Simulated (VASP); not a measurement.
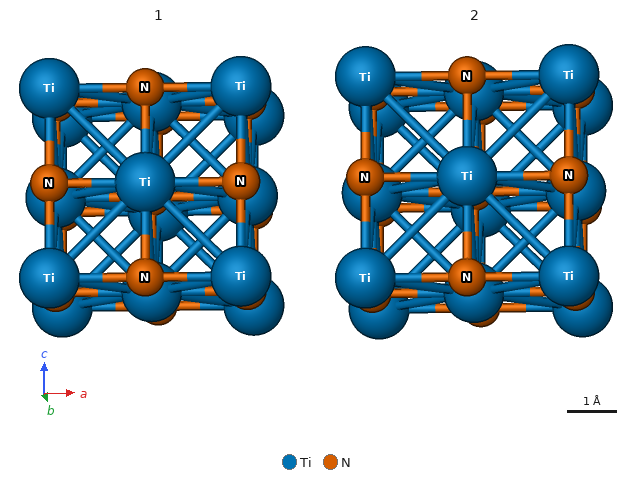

Two geometries of solid TiN (set up in Fm-3m), drawn at one scale. One is the start of a relaxation, the other its converged end. The picture is a ball-and-stick view of the conventional cell (4 times the calculation's cell), seen from a free direction. Lengths and directions refer to the drawn axes.

Level of theory: VASP, Kohn-Sham DFT of a periodic cell, PBE, VASP PAW PBE potentials, recommended. (plane-wave cutoff 200 eV; k-point mesh 12 × 12 × 12; occupations gaussian; smearing width 0.02 eV; no spin polarisation)

> Which geometry has the lower energy?

Structure 1 is the relaxed one. The run lets cell and atoms move. The energy falls by 570 meV per atom in 11 geometry steps. All forces vanish by symmetry, so only the cell relaxes. Pressure: −105.01 GPa at the start and 0.00 GPa at the end. The atoms keep their places relative to the cell (all moves are under 0.005 Å). The drawn cell changes as follows: a = b = c 4.238 → 3.990 Å (−5.9 %); the volume changes by −16.6 %. Near-neighbour distances that change, for instance: Ti–Ti 2.997 → 2.821 Å, N–Ti 2.119 → 1.995 Å. The space group stays Fm-3m (No. 225). At step 1 the optimiser overshot: the energy rose above the start, and later steps came back. The volume changes by over a tenth within one run on a fixed set of plane waves, so the end point should be relaxed again from the new cell.

Time and hardware: the PBE cell relaxation behind this (2 atoms in its input) took 3 min (wall time) on one MPI rank of AMD EPYC 7R13 (Zen 3). The command was `mpirun -np 1 vasp_std > vasp.out`. The host was shared with other jobs, which can slow a run.

A closer look at the VASP input:

A setting needs another look in the VASP run above. ENCUT = 200 eV lies below the default cutoff (ENMAX) of the N potential. An incomplete basis shows most in the stress, where it acts as a false pressure (Pulay stress), and so also in a relaxed cell. The usual choice for stresses is about 1.3 times the largest ENMAX.

So the calculation was run again with this line in the INCAR, all else as before:

```
ENCUT = 520
```

|  | first run | second run |
| --- | --- | --- |
| relaxed volume per atom (Å³) | 7.94 | 9.59 |
| relaxed length of the first cell vector (Å) | 2.821 | 3.005 |

With the change the relaxed volume per atom grows by 1.65 Å³ (21 %). As far as this setting goes, the second run's values are the better ones. The other settings and the input cell are as before, and weren't tested. The table's cell vectors are those of the input file, which needn't be the axes named or drawn above.

Both runs used VASP 6.6.1, the later one in a build with local bug fixes that don't change this comparison. The second took 77 s on one core of an Intel Xeon 6975P-C, on a shared host.
